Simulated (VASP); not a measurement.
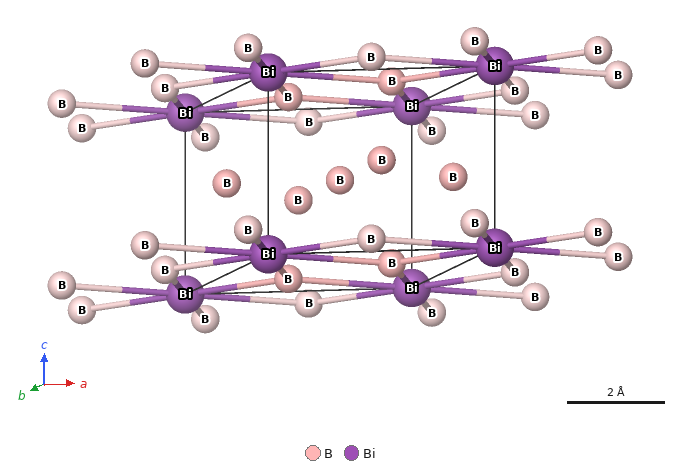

**Figure 1.** The starting structure (ball-and-stick view of the cell of the calculation, seen at an oblique angle; neighbours outside the cell are drawn fainter).

Run report: BiB5, geometry relaxation (part 1 of 3)

The run: geometry relaxation of BiB5 (6 atoms in the cell). Method and program: Kohn-Sham DFT of a periodic cell, PBE, VASP PAW PBE potentials, recommended, no spin polarisation (VASP 6.6.1).

The structure was made by swapping elements on the sites of another compound; it need not be a known phase. It belongs to a series of runs on one base structure; here: species swapped into the SrPd5 type (P6/mmm, No. 191).

## OSZICAR
```
N       E                     dE             d eps       ncg     rms          rms(c)
DAV:   1     0.215698611815E+03    0.21570E+03   -0.15493E+04   798   0.181E+03
DAV:   2    -0.357917518350E+01   -0.21928E+03   -0.21325E+03   810   0.409E+02
DAV:   3    -0.250801704809E+02   -0.21501E+02   -0.20225E+02  1053   0.115E+02
DAV:   4    -0.258817124366E+02   -0.80154E+00   -0.77218E+00  1053   0.197E+01
DAV:   5    -0.259116722115E+02   -0.29960E-01   -0.29794E-01  1224   0.361E+00    0.307E+00
RMM:   6    -0.252904248090E+02    0.62125E+00   -0.11616E+00   888   0.632E+00    0.161E+00
RMM:   7    -0.252559427402E+02    0.34482E-01   -0.11064E+00   872   0.406E+00    0.618E-01
RMM:   8    -0.252522864313E+02    0.36563E-02   -0.14948E-01   851   0.346E+00    0.298E-01
RMM:   9    -0.252532187970E+02   -0.93237E-03   -0.54236E-02   987   0.143E+00    0.101E-01
RMM:  10    -0.252530222222E+02    0.19657E-03   -0.81170E-03   997   0.788E-01    0.485E-02
RMM:  11    -0.252531334098E+02   -0.11119E-03   -0.22282E-03   973   0.326E-01    0.207E-02
RMM:  12    -0.252531581391E+02   -0.24729E-04   -0.43728E-04  1127   0.167E-01    0.107E-02
RMM:  13    -0.252531607133E+02   -0.25742E-05   -0.11405E-04  1000   0.754E-02    0.288E-03
RMM:  14    -0.252531638370E+02   -0.31238E-05   -0.26164E-05  1071   0.378E-02    0.303E-03
RMM:  15    -0.252531635567E+02    0.28031E-06   -0.53498E-06   601   0.141E-02
   1 F= -.25253164E+02 E0= -.25249337E+02  d E =-.252532E+02
       N       E                     dE             d eps       ncg     rms          rms(c)
DAV:   1    -0.359841366123E+02   -0.10731E+02   -0.24384E+02  1045   0.184E+02    0.174E+01
RMM:   2    -0.278936501083E+02    0.80905E+01   -0.22656E+01   922   0.554E+01    0.644E+00
RMM:   3    -0.268725875468E+02    0.10211E+01   -0.61873E+00   910   0.204E+01    0.162E+00
RMM:   4    -0.269814666223E+02   -0.10888E+00   -0.15941E+00  1037   0.983E+00    0.585E-01
RMM:   5    -0.270022941158E+02   -0.20827E-01   -0.16565E-01  1083   0.423E+00    0.295E-01
RMM:   6    -0.270089131694E+02   -0.66191E-02   -0.44393E-02  1020   0.182E+00    0.151E-01
RMM:   7    -0.270095973083E+02   -0.68414E-03   -0.90829E-03  1132   0.106E+00    0.300E-02
RMM:   8    -0.270099360421E+02   -0.33873E-03   -0.39675E-03  1099   0.470E-01    0.158E-02
RMM:   9    -0.270099505508E+02   -0.14509E-04   -0.21716E-04  1157   0.126E-01    0.110E-02
RMM:  10    -0.270099503246E+02    0.22621E-06   -0.36256E-05   916   0.546E-02    0.460E-03
RMM:  11    -0.270099512965E+02   -0.97190E-06   -0.10300E-05   669   0.219E-02    0.210E-03
RMM:  12    -0.270099507778E+02    0.51872E-06   -0.21594E-06   507   0.149E-02
   2 F= -.27009951E+02 E0= -.27006037E+02  d E =-.175679E+01
       N       E                     dE             d eps       ncg     rms          rms(c)
DAV:   1    -0.280893912197E+02   -0.10794E+01   -0.27408E+01  1086   0.756E+01    0.518E+00
RMM:   2    -0.273256304236E+02    0.76376E+00   -0.16196E+00   913   0.157E+01    0.221E+00
RMM:   3    -0.271776434071E+02    0.14799E+00   -0.78231E-01   884   0.892E+00    0.375E-01
RMM:   4    -0.271894996181E+02   -0.11856E-01   -0.14272E-01  1009   0.306E+00    0.158E-01
RMM:   5    -0.271915323939E+02   -0.20328E-02   -0.16375E-02  1098   0.113E+00    0.136E-01
RMM:   6    -0.271919225963E+02   -0.39020E-03   -0.28894E-03   925   0.670E-01    0.665E-02
RMM:   7    -0.271918046742E+02    0.11792E-03   -0.16257E-03  1048   0.434E-01    0.175E-02
RMM:   8    -0.271918346201E+02   -0.29946E-04   -0.40127E-04  1094   0.178E-01    0.723E-03
RMM:   9    -0.271918397283E+02   -0.51081E-05   -0.61942E-05  1029   0.662E-02    0.731E-03
RMM:  10    -0.271918388143E+02    0.91401E-06   -0.76156E-06   658   0.319E-02
   3 F= -.27191839E+02 E0= -.27188379E+02  d E =-.193868E+01
       N       E                     dE             d eps       ncg     rms          rms(c)
DAV:   1    -0.303660543175E+02   -0.31742E+01   -0.11361E+02   992   0.910E+01    0.834E+00
RMM:   2    -0.285122733814E+02    0.18538E+01   -0.38861E+00   829   0.169E+01    0.464E+00
RMM:   3    -0.277281487838E+02    0.78412E+00   -0.17371E+00   853   0.967E+00    0.103E+00
RMM:   4    -0.277455526414E+02   -0.17404E-01   -0.43006E-01  1019   0.551E+00    0.207E-01
RMM:   5    -0.277496356122E+02   -0.40830E-02   -0.52952E-02  1040   0.210E+00    0.120E-01
RMM:   6    -0.277503576252E+02   -0.72201E-03   -0.11467E-02  1076   0.109E+00    0.347E-02
RMM:   7    -0.277505883824E+02   -0.23076E-03   -0.24468E-03  1088   0.398E-01    0.355E-02
RMM:   8    -0.277505904620E+02   -0.20797E-05   -0.34492E-04   964   0.226E-01    0.649E-03
RMM:   9    -0.277506031621E+02   -0.12700E-04   -0.14625E-04  1014   0.985E-02    0.279E-03
RMM:  10    -0.277506043594E+02   -0.11973E-05   -0.18219E-05   736   0.394E-02    0.169E-03
RMM:  11    -0.277506043434E+02    0.16038E-07   -0.38919E-06   549   0.171E-02
   4 F= -.27750604E+02 E0= -.27744075E+02  d E =-.558766E+00
       N       E                     dE             d eps       ncg     rms          rms(c)
DAV:   1    -0.282183136512E+02   -0.46771E+00   -0.96168E+00  1002   0.315E+01    0.238E+00
RMM:   2    -0.280371863275E+02    0.18113E+00   -0.27639E-01   835   0.563E+00    0.130E+00
RMM:   3    -0.279675706806E+02    0.69616E-01   -0.16210E-01   822   0.351E+00    0.284E-01
RMM:   4    -0.279693150945E+02   -0.17444E-02   -0.41113E-02   961   0.162E+00    0.427E-02
RMM:   5    -0.279698136125E+02   -0.49852E-03   -0.58091E-03  1045   0.683E-01    0.464E-02
RMM:   6    -0.279698416462E+02   -0.28034E-04   -0.94923E-04   895   0.350E-01    0.253E-02
RMM:   7    -0.279698526700E+02   -0.11024E-04   -0.48033E-04  1063   0.205E-01    0.105E-02
RMM:   8    -0.279698610916E+02   -0.84217E-05   -0.96205E-05  1011   0.863E-02    0.689E-03
RMM:   9    -0.279698619747E+02   -0.88309E-06   -0.18070E-05   800   0.373E-02    0.390E-03
RMM:  10    -0.279698616345E+02    0.34023E-06   -0.16817E-06   494   0.133E-02
   5 F= -.27969862E+02 E0= -.27964266E+02  d E =-.778023E+00
       N       E                     dE             d eps       ncg     rms          rms(c)
DAV:   1    -0.304390751507E+02   -0.24692E+01   -0.78300E+01  1058   0.157E+02    0.773E+00
RMM:   2    -0.285490242595E+02    0.18901E+01   -0.41936E+00   927   0.277E+01    0.357E+00
RMM:   3    -0.281922541005E+02    0.35677E+00   -0.20095E+00   889   0.165E+01    0.497E-01
RMM:   4    -0.282135736611E+02   -0.21320E-01   -0.34627E-01  1061   0.566E+00    0.405E-01
RMM:   5    -0.282183383029E+02   -0.47646E-02   -0.47548E-02  1070   0.222E+00    0.254E-01
RMM:   6    -0.282192542209E+02   -0.91592E-03   -0.15249E-02  1008   0.131E+00    0.147E-01
RMM:   7    -0.282192657278E+02   -0.11507E-04   -0.27857E-03  1024   0.479E-01    0.424E-02
RMM:   8    -0.282192661871E+02   -0.45929E-06   -0.33960E-04  1085   0.189E-01    0.945E-03
RMM:   9    -0.282192707317E+02   -0.45446E-05   -0.86099E-05  1058   0.785E-02    0.468E-03
RMM:  10    -0.282192710278E+02   -0.29611E-06   -0.11613E-05   839   0.306E-02    0.136E-03
RMM:  11    -0.282192709764E+02    0.51410E-07   -0.17999E-06   519   0.137E-02
   6 F= -.28219271E+02 E0= -.28213249E+02  d E =-.249409E+00
       N       E                     dE             d eps       ncg     rms          rms(c)
DAV:   1    -0.283540337436E+02   -0.13476E+00   -0.35069E+00  1074   0.283E+01    0.178E+00
RMM:   2    -0.282549010985E+02    0.99133E-01   -0.20578E-01   927   0.576E+00    0.777E-01
RMM:   3    -0.282376910298E+02    0.17210E-01   -0.89776E-02   903   0.315E+00    0.128E-01
RMM:   4    -0.282385695339E+02   -0.87850E-03   -0.14860E-02   994   0.998E-01    0.729E-02
RMM:   5    -0.282388349014E+02   -0.26537E-03   -0.23212E-03  1076   0.440E-01    0.476E-02
RMM:   6    -0.282389400220E+02   -0.10512E-03   -0.63873E-04   993   0.223E-01    0.349E-02
RMM:   7    -0.282389254319E+02    0.14590E-04   -0.11577E-04   972   0.812E-02    0.102E-02
RMM:   8    -0.282389290933E+02   -0.36614E-05   -0.35902E-05  1063   0.511E-02    0.294E-03
RMM:   9    -0.282389297647E+02   -0.67137E-06   -0.52510E-06   695   0.181E-02
   7 F= -.28238930E+02 E0= -.28234290E+02  d E =-.269068E+00
       N       E                     dE             d eps       ncg     rms          rms(c)
DAV:   1    -0.282394522575E+02   -0.52316E-03   -0.16976E-02  1116   0.203E+00    0.122E-01
RMM:   2    -0.282389825766E+02    0.46968E-03   -0.96199E-04   929   0.400E-01    0.542E-02
RMM:   3    -0.282389002812E+02    0.82295E-04   -0.42585E-04   902   0.223E-01    0.861E-03
RMM:   4    -0.282389063475E+02   -0.60663E-05   -0.69953E-05  1007   0.703E-02    0.534E-03
RMM:   5    -0.282389079970E+02   -0.16494E-05   -0.10478E-05   802   0.315E-02    0.287E-03
RMM:   6    -0.282389088092E+02   -0.81221E-06   -0.32047E-06   598   0.195E-02
   8 F= -.28238909E+02 E0= -.28234355E+02  d E =-.269047E+00
       N       E                     dE             d eps       ncg     rms          rms(c)
DAV:   1    -0.282809856948E+02   -0.42078E-01   -0.12056E+00   983   0.113E+01    0.847E-01
RMM:   2    -0.282584208489E+02    0.22565E-01   -0.33530E-02   852   0.199E+00    0.464E-01
RMM:   3    -0.282494726316E+02    0.89482E-02   -0.23605E-02   832   0.143E+00    0.914E-02
RMM:   4    -0.282497963467E+02   -0.32372E-03   -0.52057E-03  1025   0.630E-01    0.157E-02
RMM:   5    -0.282498790517E+02   -0.82705E-04   -0.91500E-04  1011   0.280E-01    0.158E-02
RMM:   6    -0.282498892331E+02   -0.10181E-04   -0.19102E-04   880   0.158E-01    0.131E-02
RMM:   7    -0.282498905832E+02   -0.13501E-05   -0.78544E-05  1049   0.854E-02    0.291E-03
RMM:   8    -0.282498920743E+02   -0.14911E-05   -0.16514E-05   731   0.374E-02    0.328E-03
RMM:   9    -0.282498922073E+02   -0.13301E-06   -0.33485E-06   573   0.178E-02
   9 F= -.28249892E+02 E0= -.28244586E+02  d E =-.109834E-01
       N       E                     dE             d eps       ncg     rms          rms(c)
DAV:   1    -0.282520980162E+02   -0.22059E-02   -0.50131E-02   994   0.227E+00    0.174E-01
RMM:   2    -0.282511522829E+02    0.94573E-03   -0.13773E-03   850   0.401E-01    0.952E-02
RMM:   3    -0.282507839755E+02    0.36831E-03   -0.97831E-04   833   0.288E-01    0.190E-02
RMM:   4    -0.282508003720E+02   -0.16396E-04   -0.21477E-04  1016   0.127E-01    0.319E-03
RMM:   5    -0.282508031872E+02   -0.28152E-05   -0.34265E-05   958   0.555E-02    0.325E-03
RMM:   6    -0.282508039597E+02   -0.77249E-06   -0.93650E-06   696   0.335E-02
  10 F= -.28250804E+02 E0= -.28245874E+02  d E =-.118952E-01
```

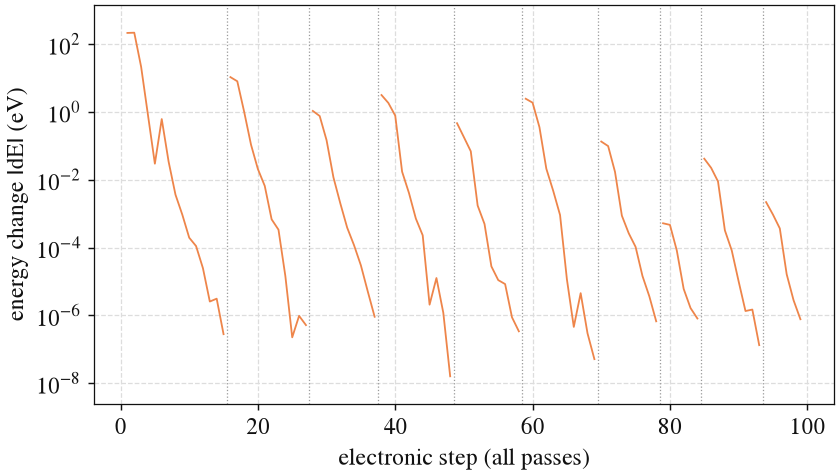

**Figure 2.** Convergence of the self-consistent field: energy change |dE| against the electronic step. Each stretch between dotted lines is the SCF of one geometry step of a relaxation. The 10 ionic steps take 6 to 15 electronic steps each. The density is held fixed in the first few steps, and dE rises again when its update begins.

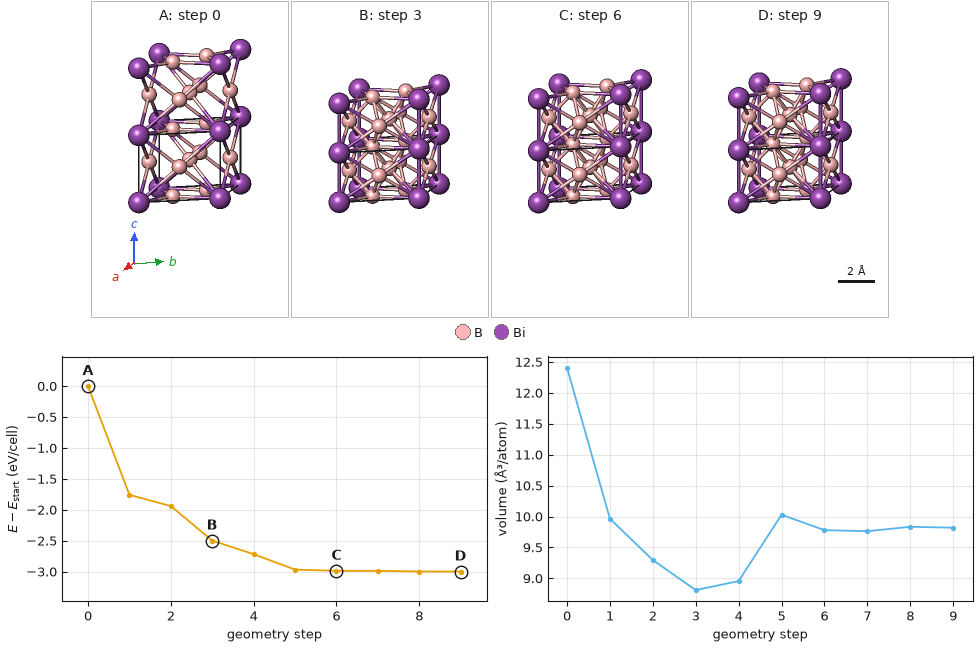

**Figure 3.** Frames of the relaxation (ball-and-stick view of the cell of the calculation, repeated 1 × 1 × 2, seen slightly off an axis) above the curves, on which the letters mark them (steps are counted from 0).

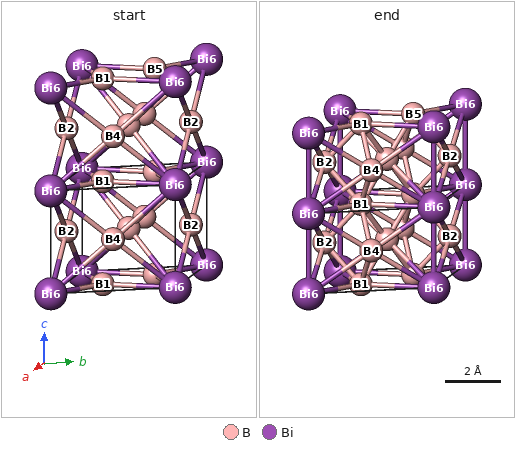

**Figure 4.** Before (left) and after (right) the relaxation, at one scale (ball-and-stick view of the cell of the calculation, repeated 1 × 1 × 2, seen slightly off an axis). The atoms keep their places relative to the cell (all moves are under 0.005 Å). The volume changes by −20.9 %, with a = b 4.739 → 4.771 Å (+0.7 %), c 3.828 → 2.989 Å (−21.9 %). Among the contacts that change: Bi6–Bi6 3.828 → 2.989 Å, B1–B2 2.353 → 2.032 Å, B2–Bi6 3.046 → 2.815 Å, B1–Bi6 2.736 → 2.754 Å. New near contacts form: Bi6–Bi6 (3.83 → 2.99 Å). Among the angles that change: Bi6–B2–Bi6 102.1° → 115.9°, Bi6–B2–Bi6 77.9° → 64.1°. The space group stays P6/mmm (No. 191). The energy falls by 2.998 eV per cell of the calculation in 9 geometry steps. All forces vanish by symmetry, so only the cell relaxes. (Atoms are counted from 1 in the order of the input.)

## Parts of OUTCAR
```
SYSTEM = BiB5
   PREC = Accurate
   ENCUT = 600
   EDIFF = 1E-6
   ISMEAR = 0
   LREAL = .FALSE.
   LASPH = .TRUE.
   NELM = 80
   ISIF = 3
   GGA = PE
   IBRION = 2
   NSW = 90
   EDIFFG = -0.04

 ion  position               nearest neighbor table
   1  0.667  0.333  0.000-   6 2.74   6 2.74   6 2.74
   2  0.500  0.000  0.500-   6 3.05   6 3.05   6 3.05   6 3.05
   3  0.500  0.500  0.500-   6 3.05   6 3.05   6 3.05   6 3.05
   4  0.000  0.500  0.500-   6 3.05   6 3.05   6 3.05   6 3.05
   5  0.333  0.667  0.000-   6 2.74   6 2.74   6 2.74
   6  0.000  0.000  0.000-   1 2.74   5 2.74   1 2.74   5 2.74   1 2.74   5 2.74   3 3.05   3 3.05
                             3 3.05   3 3.05   2 3.05   2 3.05   2 3.05   2 3.05   4 3.05   4 3.05

  LATTYP: Found a hexagonal cell.
 ALAT       =     4.7392490500
 C/A-ratio  =     0.8076327113

  Lattice vectors:

 A1 = (   4.7392490500,   0.0000000000,   0.0000000000)
 A2 = (  -2.3696245300,   4.1043100700,   0.0000000000)
 A3 = (   0.0000000000,   0.0000000000,   3.8275725600)

Analysis of symmetry for initial positions (statically):
=====================================================================
 Subroutine PRICEL returns:
 Original cell was already a primitive cell.

 Routine SETGRP: Setting up the symmetry group for a
 hexagonal supercell.

 Subroutine GETGRP returns: Found 24 space group operations
 (whereof 24 operations were pure point group operations)
 out of a pool of 24 trial point group operations.

The static configuration has the point symmetry D_6h.

Analysis of symmetry for dynamics (positions and initial velocities):
=====================================================================
 Subroutine PRICEL returns:
 Original cell was already a primitive cell.

 Routine SETGRP: Setting up the symmetry group for a
 hexagonal supercell.

 Subroutine GETGRP returns: Found 24 space group operations
 (whereof 24 operations were pure point group operations)
 out of a pool of 24 trial point group operations.

The dynamic configuration has the point symmetry D_6h.

 Subroutine INISYM returns: Found 24 space group operations
 (whereof 24 operations are pure point group operations),
 and found     1 'primitive' translations

----------------------------------------------------------------------------------------

                                     Primitive cell

  volume of cell :      74.4514

  direct lattice vectors                    reciprocal lattice vectors
     4.739249050  0.000000000  0.000000000     0.211003893  0.121823155  0.000000000
    -2.369624530  4.104310070  0.000000000     0.000000000  0.243646309  0.000000000
     0.000000000  0.000000000  3.827572560     0.000000000  0.000000000  0.261262193

  length of vectors
     4.739249050  4.739249051  3.827572560     0.243646309  0.243646309  0.261262193

  position of ions in fractional coordinates (direct lattice)
     0.666666670  0.333333330  0.000000000
     0.500000000  0.000000000  0.500000000
     0.500000000  0.500000000  0.500000000
     0.000000000  0.500000000  0.500000000
     0.333333330  0.666666670  0.000000000
     0.000000000  0.000000000  0.000000000

  ion indices of the primitive-cell ions
   primitive index   ion index
                 1           1
                 2           2
                 3           3
                 4           4
                 5           5
                 6           6

----------------------------------------------------------------------------------------

 KPOINTS: Automatic mesh

Automatic generation of k-mesh.
 Grid dimensions read from file:
 generate k-points for:    6    6    4

 Generating k-lattice:

  Cartesian coordinates                     Fractional coordinates (reciprocal lattice)
     0.035167316  0.020303859  0.000000000     0.166666667  0.000000000  0.000000000
     0.000000000  0.040607718  0.000000000     0.000000000  0.166666667  0.000000000
     0.000000000  0.000000000  0.065315548     0.000000000  0.000000000  0.250000000

  Length of vectors
     0.040607718  0.040607718  0.065315548

  Shift w.r.t. Gamma in fractional coordinates (k-lattice)
     0.000000000  0.000000000  0.000000000

 Subroutine IBZKPT returns following result:
 ===========================================

 Found     21 irreducible k-points:
```

Timing: the PBE cell relaxation behind this (6 atoms in its input) took 4.2 min (wall time) on one MPI rank of Intel Xeon Platinum 8488C (Sapphire Rapids). Launch command: `mpirun -np 1 vasp_std > vasp.out`. The host was shared, so the time is rough.

Checking the settings:

The output of the VASP run above holds a warning:

```
Your highest band is occupied at some k-points! Unless you are
performing a calculation for an insulator or semiconductor, without
unoccupied bands, you have included TOO FEW BANDS!! Please increase
the parameter NBANDS in file INCAR to ensure that the highest band
is unoccupied at all k-points. It is always recommended to include
a few unoccupied bands to accelerate the convergence of
molecular-dynamics runs (even for insulators or semiconductors),
since the presence of unoccupied bands improves wavefunction
prediction and helps to suppress 'band-crossings'.
```

With 19 bands the highest one wasn't always empty. A run without an empty band can't tell whether further states should be occupied, and if they should, its results are off.

So the calculation was run again with this line in the INCAR, and nothing else changed:

```
NBANDS = 27
```

The warning no longer appears.

|  | first run | second run |
| --- | --- | --- |
| energy per atom, σ → 0 (eV) | -4.7076 | -4.7076 |
| relaxed length of the first cell vector (Å) | 4.771 | 4.774 |
| relaxed length of the third cell vector (Å) | 2.989 | 2.990 |

Here the values hardly move, which could only be known by checking. The table's cell vectors are those of the input file, which needn't be the axes named or drawn above.

Both runs used VASP 6.6.1, the later one in a build with local bug fixes. The second took 294 s on one core of an Intel Xeon Platinum 8259CL, on a shared host.
